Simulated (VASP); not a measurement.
# Run report: AlB3P4, geometry relaxation (part 3 of 4)

The same run, continued: AlB3P4 (P1, 8 atoms in the cell); Kohn-Sham DFT of a periodic cell, PBE, VASP PAW PBE potentials, recommended, no spin polarisation (VASP 6.6.1); cutoff 520 eV, 5×5×5 k-mesh, Gaussian smearing of 0.05 eV. The structure was built on a prototype by a generator; it need not be a known phase.

Geometry of the input (Å; fractional positions):
```
-2.4970  2.4510  4.9304
2.3367  -2.4963  4.8726
2.4691  2.4684  -4.9532
Al 0.9888  0.9688  0.9955
B  0.4917  0.4632  0.9873
B  0.7634  0.2915  0.5171
B  0.2540  0.7425  0.4755
P  0.1262  0.5718  0.9888
P  0.5641  0.0855  0.9504
P  0.8750  0.8725  0.4558
P  0.4058  0.4298  0.5210
```

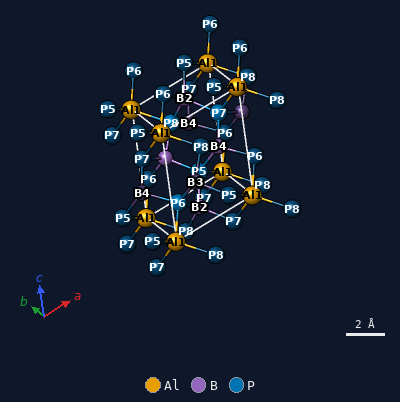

The geometry at step 7, counting from 0 (ball-and-stick view of the reduced cell, seen slightly off an axis; neighbours outside the cell are drawn fainter; atoms are numbered from 1 in the order of the input).

**Parts of OUTCAR, continued**
```
 -----------------------------------------------------------------------------------
      2.35733      2.38551      4.78070         0.028152     -0.007370      0.001531
      2.35875      2.38322      0.00178        -0.002403      0.004220     -0.012629
     -0.04553      2.38187      2.38843        -0.004423      0.002526      0.033931
      2.36038     -0.02049      2.39069        -0.004339     -0.007189      0.022981
      3.42866      1.31161     -1.28550        -0.005744      0.029611     -0.004156
      1.28554      3.45564     -1.28130         0.009878     -0.008891     -0.034002
      1.02710      1.04998      6.06503         0.008555     -0.000837      0.006803
      1.29049      1.31232      1.28832        -0.029675     -0.012070     -0.014459
 -----------------------------------------------------------------------------------
    total drift:                                0.020504      0.023115     -0.016221

  FREE ENERGIE OF THE ION-ELECTRON SYSTEM (eV)
  ---------------------------------------------------
  free  energy   TOTEN  =       -47.6071203348 eV

  energy  without entropy=      -47.6071203348  energy(sigma->0) =      -47.60712033

--------------------------------------- Ionic step       16  -------------------------------------------

 number of electron      32.0000000 magnetization

 Free energy of the ion-electron system (eV)
  ---------------------------------------------------
  ext. energy  EPLUGINS =         0.00000000
  ---------------------------------------------------
  free energy    TOTEN  =       -47.60730883 eV

  energy without entropy =      -47.60730883  energy(sigma->0) =      -47.60730883

 E-fermi :   7.0113     XC(G=0): -10.3694

 val. band max:        6.7650535795   @ k =   0.0000   0.0000   0.0000
 cond. band min:       7.6969941357   @ k =   0.0000   0.0000   0.0000
 fundamental gap:      0.9319405561
 Fermi energy:         7.0113013206

 k-point     1 :       0.0000    0.0000    0.0000
  band No.  band energies     occupation
      1      -7.7871      2.00000
      2      -3.7234      2.00000
      3      -3.4517      2.00000
      4      -3.4490      2.00000
      5      -1.7449      2.00000
      6      -1.3421      2.00000
      7       0.7692      2.00000
      8       1.4363      2.00000
      9       1.6376      2.00000
     10       1.6383      2.00000
     11       1.7307      2.00000
     12       3.1293      2.00000
     13       3.1297      2.00000
     14       6.4720      2.00000
     15       6.7612      2.00000
     16       6.7651      2.00000
     17       7.6970      0.00000
     18       7.8959      0.00000
     19       9.9180      0.00000
     20       9.9202      0.00000
     21      10.0134      0.00000

 k-point     2 :       0.2000    0.0000   -0.0000
  band No.  band energies     occupation
      1      -7.5321      2.00000
      2      -4.2640      2.00000
      3      -3.8074      2.00000
      4      -3.7035      2.00000
      5      -1.3358      2.00000
      6      -0.8970      2.00000
      7       0.5781      2.00000
      8       1.1188      2.00000
      9       1.7768      2.00000
     10       2.0899      2.00000
     11       2.4198      2.00000
     12       3.0993      2.00000
     13       3.3544      2.00000
     14       5.2890      2.00000
     15       5.9821      2.00000
     16       6.3077      2.00000
     17       8.5677      0.00000
     18       8.9652      0.00000
     19       9.6407      0.00000
     20      10.0610      0.00000
     21      10.6410      0.00000

 k-point     3 :       0.4000    0.0000   -0.0000
  band No.  band energies     occupation
      1      -6.8086      2.00000
      2      -5.5285      2.00000
      3      -4.0972      2.00000
      4      -3.9694      2.00000
      5      -1.0245      2.00000
      6       0.0100      2.00000
      7       0.7853      2.00000
      8       1.3929      2.00000
      9       1.5274      2.00000
     10       2.4368      2.00000
     11       2.8173      2.00000
     12       3.2424      2.00000
     13       3.4301      2.00000
     14       4.3657      2.00000
     15       4.9168      2.00000
     16       5.5493      2.00000
     17       9.3042      0.00000
     18       9.7992      0.00000
     19      10.1907      0.00000
     20      10.5866      0.00000
     21      11.0749      0.00000

 k-point     4 :       0.0000    0.2000   -0.0000
  band No.  band energies     occupation
      1      -7.5323      2.00000
      2      -4.2652      2.00000
      3      -3.8072      2.00000
      4      -3.7031      2.00000
      5      -1.3349      2.00000
      6      -0.8965      2.00000
      7       0.5785      2.00000
      8       1.1206      2.00000
      9       1.7794      2.00000
     10       2.0889      2.00000
     11       2.4194      2.00000
     12       3.0994      2.00000
     13       3.3514      2.00000
     14       5.2869      2.00000
     15       5.9853      2.00000
     16       6.3068      2.00000
     17       8.5664      0.00000
     18       8.9642      0.00000
     19       9.6401      0.00000
     20      10.0598      0.00000
     21      10.6411      0.00000

 k-point     5 :       0.2000    0.2000    0.0000
  band No.  band energies     occupation
      1      -7.1844      2.00000
      2      -4.6161      2.00000
      3      -4.3122      2.00000
      4      -3.9609      2.00000
      5      -0.9489      2.00000
      6      -0.8148      2.00000
      7       0.4072      2.00000
      8       1.6969      2.00000
      9       1.7896      2.00000
     10       2.2361      2.00000
     11       3.0708      2.00000
     12       3.1713      2.00000
     13       3.8045      2.00000
     14       4.1417      2.00000
     15       5.9400      2.00000
     16       6.1273      2.00000
     17       8.4207      0.00000
     18       9.1198      0.00000
     19       9.1357      0.00000
     20      10.2736      0.00000
     21      10.5304      0.00000

 [... the levels of 18 k-points are left out ...]

 k-point    24 :       0.0000    0.4000    0.2000
  band No.  band energies     occupation
      1      -6.4196      2.00000
      2      -5.5793      2.00000
      3      -4.5802      2.00000
      4      -4.0814      2.00000
      5      -1.0710      2.00000
      6      -0.4756      2.00000
      7       0.7081      2.00000
      8       1.1988      2.00000
      9       1.9731      2.00000
     10       2.5868      2.00000
     11       3.1956      2.00000
     12       3.4442      2.00000
     13       3.8386      2.00000
     14       4.3756      2.00000
     15       5.1957      2.00000
     16       5.6491      2.00000
     17       9.1774      0.00000
     18       9.7144      0.00000
     19       9.9304      0.00000
     20      10.4799      0.00000
     21      11.0057      0.00000

 [... further k-points ...]

------------------------ aborting loop because EDIFF is reached ----------------------------------------

  FORCE on cell =-STRESS in cart. coord.  units (eV):
  Direction    XX          YY          ZZ          XY          YZ          ZX
  --------------------------------------------------------------------------------------
  -------------------------------------------------------------------------------------
  Total       -0.0075898      0.0145170      0.0265995      0.0118118      0.0185663      0.0090349
  in kB       -0.1101247      0.2106351      0.3859470      0.1713834      0.2693894      0.1310930
  external PRESSURE =       0.1621525 kB  Pullay stress =       0.0000000 kB

 VOLUME and BASIS-vectors are now :
 -----------------------------------------------------------------------------
  energy-cutoff  :      520.00
  volume of cell :      110.42
      direct lattice vectors                 reciprocal lattice vectors
    -2.403939949  2.402563515  4.778052260     0.000011438  0.208058595  0.104677278
     2.404738006 -2.403642311  4.777263454     0.207987173  0.000012649  0.104636420
     2.403799634  2.403926833 -4.778354403     0.207951124  0.208058086  0.000006122

 POSITION                                       TOTAL-FORCE (eV/Angst)
 -----------------------------------------------------------------------------------
      2.35852      2.38393      4.78012         0.000828     -0.007934     -0.023085
      2.35849      2.38338      0.00081        -0.001927      0.003894      0.004780
     -0.04569      2.38314      2.38965        -0.000668     -0.003966      0.008615
      2.35889     -0.01959      2.39074        -0.002087     -0.005466      0.000786
      3.42889      1.31317     -1.28520         0.012430     -0.006305      0.004990
      1.28731      3.45488     -1.28359        -0.006877      0.010418      0.003155
      1.02588      1.05064      6.06498        -0.004160     -0.004791     -0.006297
      1.28825      1.31228      1.28719         0.002460      0.014150      0.007056
 -----------------------------------------------------------------------------------
    total drift:                                0.019862      0.022832     -0.005000

  FREE ENERGIE OF THE ION-ELECTRON SYSTEM (eV)
  ---------------------------------------------------
  free  energy   TOTEN  =       -47.6073088292 eV

  energy  without entropy=      -47.6073088292  energy(sigma->0) =      -47.60730883

 reached required accuracy - stopping structural energy minimisation
```

**CONTCAR**
```
AlB3P4
   1.00000000000000
    -2.4039399490075324    2.4025635151934721    4.7780522597734585
     2.4047380064252386   -2.4036423107567710    4.7772634535987821
     2.4037996340222669    2.4039268332625672   -4.7783544032491951
  Al              B               P
     1     3     4
Direct
     0.9963941179288504    0.9907466471871686    0.9864824118413110
     0.4959937713513715    0.4906509197925425    0.9863321008827260
     0.7459740783460725    0.2405707218208293    0.4863447289373528
     0.2462075849004338    0.7407772070324036    0.4864734699428080
     0.1387238130874346    0.5787025966942319    0.9862488371113154
     0.5844684821449663    0.1334771397517130    0.9865042597693577
     0.8534728130588023    0.8480022651799370    0.4319656928712929
     0.4077854391820703    0.4026437325411842    0.5409312786438341

  0.00000000E+00  0.00000000E+00  0.00000000E+00
  0.00000000E+00  0.00000000E+00  0.00000000E+00
  0.00000000E+00  0.00000000E+00  0.00000000E+00
  0.00000000E+00  0.00000000E+00  0.00000000E+00
  0.00000000E+00  0.00000000E+00  0.00000000E+00
  0.00000000E+00  0.00000000E+00  0.00000000E+00
  0.00000000E+00  0.00000000E+00  0.00000000E+00
  0.00000000E+00  0.00000000E+00  0.00000000E+00
```

**Trajectory as extended XYZ (Å, eV, eV/Å), 16 frames, from step=0 to step=15**
```
8
Lattice="-2.4970 2.4510 4.9304 2.3367 -2.4963 4.8726 2.4691 2.4684 -4.9532" Properties=species:S:1:pos:R:3:forces:R:3 step=0 energy=-45.03374
Al    2.2528    2.4627    4.6646    0.5663  -0.6845   3.0109
B     2.2923    2.4859   -0.2091    0.6333  -0.4439   1.6068
B     0.0517    2.4197    2.6231   -2.2326  -1.7938  -2.8892
B     2.2748   -0.0574    2.5155    0.2112  -1.6899  -2.2648
P     3.4625    1.3228   -1.4894   -0.5973   2.1206   2.8694
P     1.1379    3.5152   -1.5098    2.8560   1.1926   3.4027
P     0.9791    1.0917    6.3077   -0.2752  -0.2560  -2.3025
P     1.2774    1.2077    1.5146   -1.1617   1.5549  -3.4332
8
Lattice="-2.3653 2.4375 4.8010 2.4469 -2.4666 4.8550 2.3651 2.4663 -4.8157" Properties=species:S:1:pos:R:3:forces:R:3 step=1 energy=-47.07181
Al    2.4170    2.4434    4.8004   -0.6199   0.6793   0.4812
B     2.3378    2.4699   -0.0680   -0.1782   0.2958   1.9843
B     0.0187    2.3298    2.4502   -0.4421   1.4834  -0.1528
B     2.3476   -0.1212    2.4274    0.5931   1.4005  -0.0479
P     1.0494   -1.0283    3.5718    0.2596  -2.1105  -0.4281
P     1.2651    3.5665   -1.2883   -0.2408  -0.8921  -0.4898
P     1.1270    1.0922    6.1321   -0.4659  -1.1260  -0.2374
P     1.2642    1.2880    1.3617    1.0941   0.2695  -1.1094
8
Lattice="-2.3766 2.4386 4.8122 2.4374 -2.4692 4.8565 2.3740 2.4665 -4.8275" Properties=species:S:1:pos:R:3:forces:R:3 step=2 energy=-47.08793
Al    2.4028    2.4451    4.7886   -0.5448   0.5659   0.7365
B     2.3339    2.4713   -0.0802   -0.0810   0.1682   1.9679
B     0.0216    2.3376    2.4651   -0.5187   1.3196  -0.3086
B     2.3413   -0.1157    2.4350    0.6754   1.2456  -0.2175
P     1.0446   -1.0385    3.5625    0.0602  -1.8374  -0.1365
P     1.2542    3.5621   -1.3074   -0.0757  -0.7966  -0.2352
P     1.1142    1.0922    6.1472   -0.4304  -1.0168  -0.4621
P     1.2653    1.2811    1.3749    0.9151   0.3516  -1.3446
8
Lattice="-2.4237 2.4333 4.7812 2.4003 -2.4104 4.7561 2.3876 2.3750 -4.7693" Properties=species:S:1:pos:R:3:forces:R:3 step=3 energy=-47.45806
Al    4.7359   -0.0066    0.0006    0.0380  -0.7561  -0.7265
B     2.3081    2.4100    0.0226    0.2437  -0.5665  -0.4867
B    -0.0632    2.3482    2.4014    0.1472   0.4147  -0.0695
B     2.3436   -0.0756    2.3479    0.2054   0.3924   0.3506
P     3.4002    1.3056   -1.2474   -0.2790  -0.1163  -0.7995
P     1.2607    3.4510   -1.2578   -0.6581   0.0687  -0.3337
P     1.0255    1.0469    6.0154   -0.1222   0.0432   0.9963
P     1.2704    1.2860    1.2546    0.4249   0.5199   1.0690
8
Lattice="-2.4131 2.4345 4.7882 2.4087 -2.4237 4.7787 2.3846 2.3956 -4.7824" Properties=species:S:1:pos:R:3:forces:R:3 step=4 energy=-47.49534
Al    4.7457   -0.0037   -0.0049   -0.0672  -0.4457  -0.4068
B     2.3138    2.4238   -0.0006    0.2065  -0.4336   0.1962
B    -0.0441    2.3457    2.4158    0.0060   0.6284  -0.1604
B     2.3431   -0.0847    2.3676    0.3094   0.5855   0.2324
P     3.4044    1.3333   -1.2514   -0.2055  -0.4922  -0.6228
P     1.2592    3.4761   -1.2690   -0.5516  -0.1166  -0.2935
P     1.0456    1.0572    6.0451   -0.2415  -0.2701   0.6017
P     1.2693    1.2848    1.2817    0.5438   0.5443   0.4532
8
Lattice="-2.3981 2.4040 4.7726 2.4090 -2.4094 4.7791 2.3977 2.4095 -4.7751" Properties=species:S:1:pos:R:3:forces:R:3 step=5 energy=-47.58486
Al    2.3559    2.4098    4.7632    0.0244  -0.0735   0.3335
B     2.3441    2.4099    0.0184    0.0743  -0.1496  -0.2737
B    -0.0309    2.3660    2.3963   -0.1209   0.0651  -0.0063
B     2.3706   -0.0442    2.3749   -0.0540   0.1067   0.2057
P     3.4100    1.3222   -1.2721   -0.0261   0.1157  -0.2267
P     1.2585    3.4659   -1.2819    0.3060  -0.1462  -0.0578
P     1.0511    1.0322    6.0582    0.0754   0.2642   0.0291
P     1.3104    1.3135    1.2905   -0.2790  -0.1825  -0.0037
8
Lattice="-2.3995 2.4068 4.7740 2.4090 -2.4107 4.7790 2.3965 2.4082 -4.7758" Properties=species:S:1:pos:R:3:forces:R:3 step=6 energy=-47.58572
Al    4.7533    0.0049   -0.0090    0.0215  -0.1038   0.2723
B     2.3414    2.4111    0.0167    0.0837  -0.1737  -0.2289
B    -0.0320    2.3642    2.3981   -0.1113   0.1191  -0.0165
B     2.3681   -0.0479    2.3742   -0.0205   0.1525   0.2128
P     3.4095    1.3232   -1.2703   -0.0444   0.0539  -0.2741
P     1.2585    3.4668   -1.2807    0.2274  -0.1455  -0.0802
P     1.0506    1.0345    6.0570    0.0489   0.2140   0.0843
P     1.3066    1.3109    1.2897   -0.2054  -0.1165   0.0304
8
Lattice="-2.3976 2.4035 4.7720 2.4101 -2.4072 4.7783 2.3966 2.4066 -4.7736" Properties=species:S:1:pos:R:3:forces:R:3 step=7 energy=-47.59887
Al    4.7549    0.0003    0.0034    0.0068  -0.0343  -0.0266
B     2.3477    2.3999    0.0094    0.0728  -0.0758  -0.0715
B    -0.0357    2.3706    2.3955   -0.0693   0.0169  -0.0554
B     2.3704   -0.0368    2.3845   -0.0629   0.0517   0.0619
P     3.4075    1.3226   -1.2837    0.1610  -0.0537   0.0521
P     1.2676    3.4565   -1.2846    0.1056   0.0592   0.1051
P     1.0539    1.0417    6.0618   -0.1462   0.0251  -0.0317
P     1.3017    1.3079    1.2923   -0.0677   0.0110  -0.0339
8
Lattice="-2.3974 2.4032 4.7717 2.4102 -2.4068 4.7783 2.3967 2.4065 -4.7733" Properties=species:S:1:pos:R:3:forces:R:3 step=8 energy=-47.59899
Al    4.7551   -0.0001    0.0046    0.0048  -0.0265  -0.0572
B     2.3484    2.3988    0.0086    0.0712  -0.0654  -0.0562
B    -0.0361    2.3713    2.3952   -0.0643   0.0068  -0.0581
B     2.3706   -0.0356    2.3856   -0.0692   0.0407   0.0443
P     3.4073    1.3226   -1.2851    0.1825  -0.0654   0.0873
P     1.2685    3.4555   -1.2850    0.0948   0.0813   0.1240
P     1.0543    1.0425    6.0623   -0.1650   0.0047  -0.0441
P     1.3012    1.3076    1.2926   -0.0546   0.0239  -0.0399
8
Lattice="-2.3973 2.4018 4.7752 2.4059 -2.4024 4.7781 2.3993 2.4049 -4.7753" Properties=species:S:1:pos:R:3:forces:R:3 step=9 energy=-47.60388
Al    2.3565    2.4014    4.7780    0.0235  -0.0683  -0.0012
B     2.3535    2.3930    0.0036    0.0380  -0.0425   0.0371
B    -0.0402    2.3732    2.3936   -0.0062   0.0239  -0.0308
B     2.3658   -0.0289    2.3902   -0.0326   0.0364   0.0049
P     3.4149    1.3202   -1.2868    0.0835  -0.0383   0.0383
P     1.2770    3.4554   -1.2806    0.0289   0.0412   0.0301
P     1.0446    1.0466    6.0639   -0.1118   0.0092  -0.0397
P     1.2968    1.3084    1.2917   -0.0233   0.0384  -0.0387
8
Lattice="-2.3972 2.4008 4.7773 2.4031 -2.3996 4.7780 2.4010 2.4039 -4.7765" Properties=species:S:1:pos:R:3:forces:R:3 step=10 energy=-47.60496
Al    2.3557    2.4003    4.7791    0.0342  -0.0917   0.0342
B     2.3567    2.3893    0.0003    0.0175  -0.0255   0.0939
B    -0.0428    2.3744    2.3926    0.0291   0.0342  -0.0134
B     2.3628   -0.0246    2.3931   -0.0127   0.0331  -0.0212
P     3.4198    1.3187   -1.2878    0.0176  -0.0283   0.0100
P     1.2825    3.4553   -1.2778   -0.0160   0.0174  -0.0346
P     1.0383    1.0493    6.0649   -0.0693   0.0098  -0.0326
P     1.2939    1.3090    1.2912   -0.0004   0.0510  -0.0364
8
Lattice="-2.4022 2.4030 4.7800 2.4080 -2.4059 4.7826 2.4003 2.4044 -4.7812" Properties=species:S:1:pos:R:3:forces:R:3 step=11 energy=-47.60642
Al    2.3567    2.3910    4.7836    0.0036  -0.0419  -0.0051
B     2.3585    2.3844    0.0023   -0.0281   0.0072  -0.0270
B    -0.0458    2.3776    2.3915    0.0068   0.0394  -0.0126
B     2.3631   -0.0251    2.3956   -0.0178   0.0246  -0.0373
P     3.4249    1.3132   -1.2890    0.0034  -0.0058   0.0448
P     1.2811    3.4578   -1.2804    0.0287  -0.0349  -0.0230
P     1.0316    1.0474    6.0673    0.0120   0.0110   0.0402
P     1.2919    1.3104    1.2893   -0.0088   0.0003   0.0200
8
Lattice="-2.4019 2.4029 4.7798 2.4077 -2.4055 4.7823 2.4003 2.4044 -4.7809" Properties=species:S:1:pos:R:3:forces:R:3 step=12 energy=-47.60643
Al    2.3567    2.3916    4.7833    0.0055  -0.0446  -0.0030
B     2.3584    2.3847    0.0022   -0.0254   0.0045  -0.0193
B    -0.0456    2.3774    2.3916    0.0088   0.0384  -0.0130
B     2.3630   -0.0250    2.3955   -0.0178   0.0250  -0.0362
P     3.4246    1.3136   -1.2889    0.0068  -0.0088   0.0434
P     1.2812    3.4576   -1.2802    0.0273  -0.0297  -0.0220
P     1.0321    1.0475    6.0672    0.0039   0.0114   0.0343
P     1.2920    1.3103    1.2894   -0.0090   0.0038   0.0159
8
Lattice="-2.4031 2.4028 4.7788 2.4067 -2.4046 4.7797 2.4021 2.4040 -4.7794" Properties=species:S:1:pos:R:3:forces:R:3 step=13 energy=-47.60702
Al    2.3571    2.3877    4.7816    0.0182  -0.0223  -0.0026
B     2.3586    2.3838    0.0019   -0.0112   0.0053  -0.0143
B    -0.0456    2.3803    2.3896   -0.0001   0.0170   0.0172
B     2.3613   -0.0221    2.3924   -0.0101   0.0054   0.0018
P     3.4272    1.3123   -1.2867   -0.0002   0.0155   0.0126
P     1.2840    3.4564   -1.2809    0.0168  -0.0184  -0.0294
P     1.0289    1.0491    6.0658    0.0085   0.0032   0.0172
P     1.2910    1.3116    1.2887   -0.0219  -0.0057  -0.0025
```

(Continued in part 4 of 4.)

The PBE cell relaxation behind this (8 atoms in its input) took 9.6 min (wall time) on 2 MPI ranks of AMD EPYC 7R13 (Zen 3). The command was `mpirun -np 2 vasp_std > vasp.out`. The host was shared with other jobs.

Checking the settings:

The output of the VASP run above holds a warning:

```
You have a (more or less) 'small supercell' and for smaller cells
it is recommended to use the reciprocal-space projection scheme!
The real-space optimization is not efficient for small cells and it
is also less accurate ...
Therefore, set LREAL=.FALSE. in the INCAR file.
```

LREAL = Auto evaluates the projectors on a real-space grid. That approximation is meant to save time in large cells, and LREAL = .FALSE. avoids its error.

The run was repeated with this line in the INCAR, all else as before:

```
LREAL = .FALSE.
```

The warning no longer appears.

|  | first run | second run |
| --- | --- | --- |
| energy per atom, σ → 0 (eV) | -5.9509 | -5.9506 |
| relaxed volume per atom (Å³) | 13.80 | 13.80 |

Here the values hardly move, which could only be known by checking.

Both runs used VASP 6.6.1, the later one in a build with local bug fixes. The second took 6.5 min on one core of an Intel Xeon 6975P-C, on a shared host.
